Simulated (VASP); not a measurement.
## BAs: geometry relaxation (part 2 of 2)

BAs (F-43m, 2 atoms in the cell); Kohn-Sham DFT of a periodic cell, PBE, VASP PAW PBE potentials, recommended, no spin polarisation (VASP 6.6.1); cutoff 200 eV, 12×12×12 k-mesh, Gaussian smearing of 0.02 eV. The structure derives from an entry of the Crystallography Open Database.

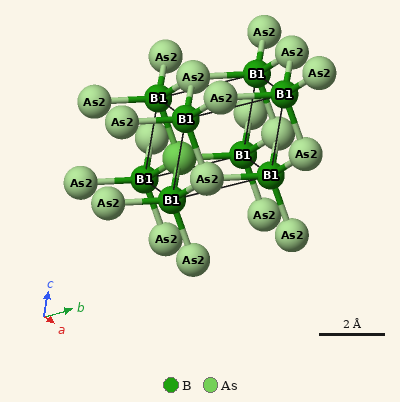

**Figure 1.** The geometry at step 1, counting from 0 (ball-and-stick view of the cell of the calculation, seen slightly off an axis; neighbours outside the cell are drawn fainter; atoms are numbered from 1 in the order of the input).

Parts of OUTCAR, continued
```
--------------------------------------- Ionic step        1  -------------------------------------------

 number of electron       7.9999990 magnetization

 Free energy of the ion-electron system (eV)
  ---------------------------------------------------
  ext. energy  EPLUGINS =         0.00000000
  ---------------------------------------------------
  free energy    TOTEN  =       -11.19604167 eV

  energy without entropy =      -11.19604167  energy(sigma->0) =      -11.19604167

------------------------ aborting loop because EDIFF is reached ----------------------------------------

  FORCE on cell =-STRESS in cart. coord.  units (eV):
  Direction    XX          YY          ZZ          XY          YZ          ZX
  --------------------------------------------------------------------------------------
  -------------------------------------------------------------------------------------
  Total       -0.3767654     -0.3767654     -0.3767654      0.0000000      0.0000000     -0.0000000
  in kB      -22.1501099    -22.1501099    -22.1501099      0.0000000      0.0000000     -0.0000000
  external PRESSURE =     -22.1501099 kB  Pullay stress =       0.0000000 kB

 VOLUME and BASIS-vectors are now :
 -----------------------------------------------------------------------------
  energy-cutoff  :      200.00
  volume of cell :       27.25
      direct lattice vectors                 reciprocal lattice vectors
     0.000000000  2.388500000  2.388500000    -0.209336404  0.209336404  0.209336404
     2.388500000  0.000000000  2.388500000     0.209336404 -0.209336404  0.209336404
     2.388500000  2.388500000  0.000000000     0.209336404  0.209336404 -0.209336404

 POSITION                                       TOTAL-FORCE (eV/Angst)
 -----------------------------------------------------------------------------------
      0.00000      0.00000      0.00000         0.000000     -0.000000      0.000000
      1.19425      1.19425      1.19425        -0.000000      0.000000     -0.000000
 -----------------------------------------------------------------------------------
    total drift:                                0.000000      0.000000     -0.000001

  FREE ENERGIE OF THE ION-ELECTRON SYSTEM (eV)
  ---------------------------------------------------
  free  energy   TOTEN  =       -11.1960416748 eV

  energy  without entropy=      -11.1960416748  energy(sigma->0) =      -11.19604167

--------------------------------------- Ionic step        2  -------------------------------------------

 number of electron       7.9999994 magnetization

------------------------ aborting loop because EDIFF is reached ----------------------------------------

  FORCE on cell =-STRESS in cart. coord.  units (eV):
  Direction    XX          YY          ZZ          XY          YZ          ZX
  --------------------------------------------------------------------------------------
  -------------------------------------------------------------------------------------
  Total        0.3448941      0.3448941      0.3448941     -0.0000000     -0.0000000      0.0000000
  in kB       20.8394125     20.8394125     20.8394125     -0.0000000     -0.0000000      0.0000000
  external PRESSURE =      20.8394125 kB  Pullay stress =       0.0000000 kB

 VOLUME and BASIS-vectors are now :
 -----------------------------------------------------------------------------
  energy-cutoff  :      200.00
  volume of cell :       26.52
      direct lattice vectors                 reciprocal lattice vectors
    -0.000000000  2.366793116  2.366793116    -0.211256318  0.211256318  0.211256318
     2.366793116  0.000000000  2.366793116     0.211256318 -0.211256318  0.211256318
     2.366793116  2.366793116 -0.000000000     0.211256318  0.211256318 -0.211256318

 POSITION                                       TOTAL-FORCE (eV/Angst)
 -----------------------------------------------------------------------------------
      2.36679      2.36679     -0.00000         0.000000      0.000000      0.000000
      1.18340      1.18340      1.18340        -0.000000     -0.000000     -0.000000
 -----------------------------------------------------------------------------------
    total drift:                                0.000000      0.000000     -0.000000

  FREE ENERGIE OF THE ION-ELECTRON SYSTEM (eV)
  ---------------------------------------------------
  free  energy   TOTEN  =       -11.1965894397 eV

  energy  without entropy=      -11.1965894397  energy(sigma->0) =      -11.19658944

--------------------------------------- Ionic step        3  -------------------------------------------

 number of electron       7.9999991 magnetization

 Free energy of the ion-electron system (eV)
  ---------------------------------------------------
  ext. energy  EPLUGINS =         0.00000000
  ---------------------------------------------------
  free energy    TOTEN  =       -11.19879569 eV

  energy without entropy =      -11.19879569  energy(sigma->0) =      -11.19879569

 E-fermi :   6.5011     XC(G=0): -10.6500

 val. band max:        6.3507665267   @ k =   0.0000   0.0000   0.0000
 cond. band min:       7.4645968074   @ k =   0.4167   0.4167   0.0000
 fundamental gap:      1.1138302807
 Fermi energy:         6.5010918485

 k-point     1 :       0.0000    0.0000    0.0000
  band No.  band energies     occupation
      1      -9.2548      2.00000
      2       6.3508      2.00000
      3       6.3508      2.00000
      4       6.3508      2.00000
      5       9.6306      0.00000
      6       9.6306      0.00000
      7       9.6306      0.00000
      8      11.1001      0.00000

 k-point     2 :       0.0833    0.0000    0.0000
  band No.  band energies     occupation
      1      -9.1387      2.00000
      2       5.2878      2.00000
      3       6.1273      2.00000
      4       6.1273      2.00000
      5       9.7950      0.00000
      6       9.9256      0.00000
      7       9.9256      0.00000
      8      11.7275      0.00000

 k-point     3 :       0.1667    0.0000    0.0000
  band No.  band energies     occupation
      1      -8.7943      2.00000
      2       3.3283      2.00000
      3       5.6538      2.00000
      4       5.6538      2.00000
      5       9.6615      0.00000
      6      10.5339      0.00000
      7      10.5339      0.00000
      8      13.0834      0.00000

 k-point     4 :       0.2500    0.0000    0.0000
  band No.  band energies     occupation
      1      -8.2352      2.00000
      2       1.3205      2.00000
      3       5.1840      2.00000
      4       5.1840      2.00000
      5       9.4252      0.00000
      6      11.0280      0.00000
      7      11.0280      0.00000
      8      14.3809      0.00000

 k-point     5 :       0.3333    0.0000    0.0000
  band No.  band energies     occupation
      1      -7.5045      2.00000
      2      -0.5157      2.00000
      3       4.8136      2.00000
      4       4.8136      2.00000
      5       9.2126      0.00000
      6      11.2041      0.00000
      7      11.2041      0.00000
      8      15.1122      0.00000

 [... the levels of 18 k-points are left out ...]

 k-point    24 :      -0.4167    0.1667    0.0000
  band No.  band energies     occupation
      1      -6.0138      2.00000
      2      -2.2136      2.00000
      3       2.3137      2.00000
      4       3.9608      2.00000
      5       9.5663      0.00000
      6      11.9188      0.00000
      7      12.4240      0.00000
      8      15.6774      0.00000

 [... further k-points ...]

------------------------ aborting loop because EDIFF is reached ----------------------------------------

  FORCE on cell =-STRESS in cart. coord.  units (eV):
  Direction    XX          YY          ZZ          XY          YZ          ZX
  --------------------------------------------------------------------------------------
  -------------------------------------------------------------------------------------
  Total        0.0005833      0.0005833      0.0005833      0.0000000     -0.0000000      0.0000000
  in kB        0.0347928      0.0347928      0.0347928      0.0000000     -0.0000000      0.0000000
  external PRESSURE =       0.0347928 kB  Pullay stress =       0.0000000 kB

 VOLUME and BASIS-vectors are now :
 -----------------------------------------------------------------------------
  energy-cutoff  :      200.00
  volume of cell :       26.86
      direct lattice vectors                 reciprocal lattice vectors
    -0.000000000  2.376980452  2.376980452    -0.210350910  0.210350910  0.210350910
     2.376980452  0.000000000  2.376980452     0.210350910 -0.210350910  0.210350910
     2.376980452  2.376980452 -0.000000000     0.210350910  0.210350910 -0.210350910

 POSITION                                       TOTAL-FORCE (eV/Angst)
 -----------------------------------------------------------------------------------
      0.00000      0.00000      0.00000        -0.000000     -0.000000     -0.000000
      1.18849      1.18849      1.18849         0.000000      0.000000      0.000000
 -----------------------------------------------------------------------------------
    total drift:                               -0.000000     -0.000000     -0.000001

  FREE ENERGIE OF THE ION-ELECTRON SYSTEM (eV)
  ---------------------------------------------------
  free  energy   TOTEN  =       -11.1987956864 eV

  energy  without entropy=      -11.1987956864  energy(sigma->0) =      -11.19879569

 reached required accuracy - stopping structural energy minimisation
```

CONTCAR
```
BAs
   1.00000000000000
    -0.0000000000000000    2.3769804519349700    2.3769804519349700
     2.3769804519349700    0.0000000000000000    2.3769804519349700
     2.3769804519349700    2.3769804519349700   -0.0000000000000000
  B               As
     1     1
Direct
     0.0000000000000000    0.0000000000000000    0.0000000000000000
     0.2500000000000000    0.2500000000000000    0.2500000000000000

  0.00000000E+00  0.00000000E+00  0.00000000E+00
  0.00000000E+00  0.00000000E+00  0.00000000E+00
```

Trajectory as extended XYZ (Å, eV, eV/Å), 3 frames, from step=0 to step=2
```
2
Lattice="0.0000 2.3885 2.3885 2.3885 0.0000 2.3885 2.3885 2.3885 0.0000" Properties=species:S:1:pos:R:3:forces:R:3 step=0 energy=-11.19604
B     0.0000    0.0000    0.0000    0.0000   0.0000   0.0000
As    1.1943    1.1943    1.1943    0.0000   0.0000   0.0000
2
Lattice="-0.0000 2.3668 2.3668 2.3668 0.0000 2.3668 2.3668 2.3668 -0.0000" Properties=species:S:1:pos:R:3:forces:R:3 step=1 energy=-11.19659
B     2.3668    2.3668    0.0000    0.0000   0.0000   0.0000
As    1.1834    1.1834    1.1834    0.0000   0.0000   0.0000
2
Lattice="-0.0000 2.3770 2.3770 2.3770 0.0000 2.3770 2.3770 2.3770 -0.0000" Properties=species:S:1:pos:R:3:forces:R:3 step=2 energy=-11.19880
B     0.0000    0.0000    0.0000    0.0000   0.0000   0.0000
As    1.1885    1.1885    1.1885    0.0000   0.0000   0.0000
```

This output came from the following input.

INCAR
```
SYSTEM = BAs
PREC = Accurate
ENCUT = 200
EDIFF = 1E-7
ISMEAR = 0
SIGMA = 0.02
LREAL = .FALSE.
LASPH = .TRUE.
NELM = 100
ALGO = Fast
ISIF = 3
LWAVE = .FALSE.
LCHARG = .FALSE.
GGA = PE
IBRION = 2
NSW = 80
EDIFFG = -0.002
```

KPOINTS
```
regular mesh
0
G
  12 12 12
  0 0 0
```

POSCAR
```
BAs
1.0
    0.0000000000      2.3885000000      2.3885000000
    2.3885000000      0.0000000000      2.3885000000
    2.3885000000      2.3885000000      0.0000000000
B As
1 1
Direct
    0.0000000000      0.0000000000      0.0000000000
    0.2500000000      0.2500000000      0.2500000000
```

Launched with:
```bash
cat potpaw_PBE.64/B/POTCAR potpaw_PBE.64/As/POTCAR > POTCAR
mpirun -np 1 vasp_std > vasp.out
```

Key numbers

| quantity | value |
| --- | --- |
| outcome | converged |
| space group (tolerance 0.01 Å) | F-43m (216) |
| electrons treated | 8 |
| free energy | −11.1988 eV |
| gap on the k-point mesh | 1.11 eV |
| pressure | 0.00 GPa |
| final volume | 26.86 Å³ |
| largest force (length of the vector) at the end | under 0.001 eV/Å |
| final cell | a = 3.362 Å, b = 3.362 Å, c = 3.362 Å, α = 60.00°, β = 60.00°, γ = 60.00° |
| hardware | 1 thread of Intel Xeon (Granite Rapids), 96 GiB of memory available, shared host |
| wall time | 4.3 s |
| peak memory | 0.11 GiB |

Refining the calculation:

A setting needs another look in the VASP run above. ENCUT = 200 eV lies below the default cutoff (ENMAX) of the B potential. An incomplete basis shows most in the stress, where it acts as a false pressure (Pulay stress), and so also in a relaxed cell. The usual choice for stresses is about 1.3 times the largest ENMAX.

The run was repeated with this line in the INCAR, and nothing else changed:

```
ENCUT = 420
```

|  | first run | second run |
| --- | --- | --- |
| relaxed volume per atom (Å³) | 13.43 | 13.97 |
| relaxed length of the first cell vector (Å) | 3.362 | 3.406 |
| gap on the k mesh (eV) | 1.11 | 1.21 |

With the change the relaxed volume per atom grows by 0.54 Å³ (4.0 %) and the gap rises by 0.10 eV. As far as this setting goes, the second run's values are the better ones. The other settings and the input cell are as before, and weren't tested.

Both runs used VASP 6.6.1, the later one in a build with local bug fixes that don't change this comparison. The second took 13 s on one core of an Intel Xeon 6975P-C, on a shared host.
